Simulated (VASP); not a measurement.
System: YN, space group P6_3/mmc, 4 atoms in the cell; a = 4.040 Å, c = 4.930 Å (hexagonal axes). Starting point: PBE, VASP PAW PBE potentials, release 64 (Y_sv_GW, N_GW), no spin polarisation, no spin-orbit coupling, 6×6×6 k mesh, 450 eV cutoff, Gaussian smearing of 0.01 eV (VASP). Many-body step: G0W0 with GW iterations 1, cutoff of the response function 80 eV, frequency points 50 and empty bands 113.

In PBE the smallest gap over these k points is 0.74 eV, with direct gaps of 1.01 eV at K, 1.86 eV at Γ and 2.63 eV at M.

What does G0W0 give?

Answer. Over the k points that were corrected, the smallest gap goes from 0.74 eV in PBE (Γ to K) to 1.32 eV in G0W0 (Γ to K), a change of +0.58 eV (+79 %). Counted from the valence top, the lowest empty level moves by +0.58 eV at K, +0.30 eV at Γ and +0.82 eV at M; over the 28 points that were corrected the shifts run from +0.30 to +0.89 eV: a spread of 0.59 eV on a mean of 0.67 eV, so one scissor shift doesn't describe this level. The top filled level also moves against the valence top, by −0.29 eV at H. The quasiparticle weight (renormalisation factor) lies between 0.72 and 0.80 for the top filled and first empty levels.

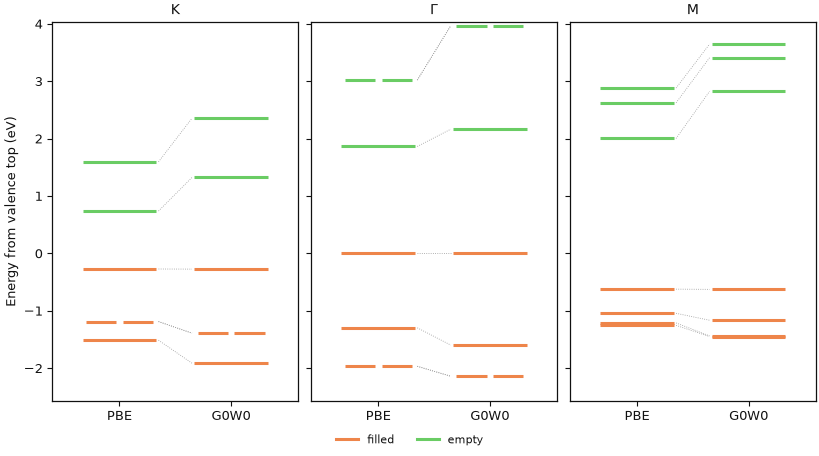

Levels at K, Γ and M in PBE and in G0W0, each set counted from its own valence top.

```
k point  PBE direct gap (eV)  G0W0 direct gap (eV)
      K                 1.01                  1.60
      Γ                 1.86                  2.17
      M                 2.63                  3.45
```

Bands, screening cutoff and mesh are small and nothing is extrapolated, so the quasiparticle values aren't converged. The usual form of YN is rocksalt. The cell was derived from a database entry in an earlier step, so it needn't be the measured one.

The VASP run behind this (4 atoms in its input) needed 73 min (wall time) on one MPI rank of Intel Xeon Platinum 8259CL (Skylake/Cascade Lake). The command was `mpirun -np 1 vasp_std > vasp.out`. The host was shared with other jobs, which can slow a run.

Refining the calculation:

The output of the VASP run above holds a warning:

```
Automatic setting of frequency mesh for GW failed. Frequency mesh
properly not suitable for determining QP energies. Consider
increasing number of kpoints.
```

The frequency grid, with NOMEGA = 50 and OMEGAMAX left to VASP, is too coarse for a Kohn–Sham gap of 0.74 eV. The warning speaks of k-points, but it appears when OMEGAMAX/NOMEGA is more than about half the Kohn–Sham gap, and a denser frequency grid ends it on the same k mesh.

So the calculation was run again with these lines in the INCAR, all else as before:

```
NOMEGA = 96
OMEGAMAX = 30
```

The warning no longer appears. A third run, with NOMEGA = 192, tests whether that is enough.

|  | first run | second run | third run |
| --- | --- | --- | --- |
| quasiparticle gap (eV) | 1.32 | 1.26 | 1.23 |
| least direct quasiparticle gap (eV) | 1.60 | 1.53 | 1.50 |

The gap is not yet settled: the two finer grids differ by 0.03 eV. VASP's default broadening (CSHIFT) shrinks with the grid's spacing, so finer grids also sharpen the poles, and the three values, 1.23 to 1.32 eV, show the uncertainty from this source. The k mesh, the bands and the response cutoff are unchanged, so this says nothing about their convergence.

All runs used VASP 6.6.1, the later ones in a build with local bug fixes that don't change this comparison. The second took 70 min on one core of an Intel Xeon Platinum 8375C, on a shared host.
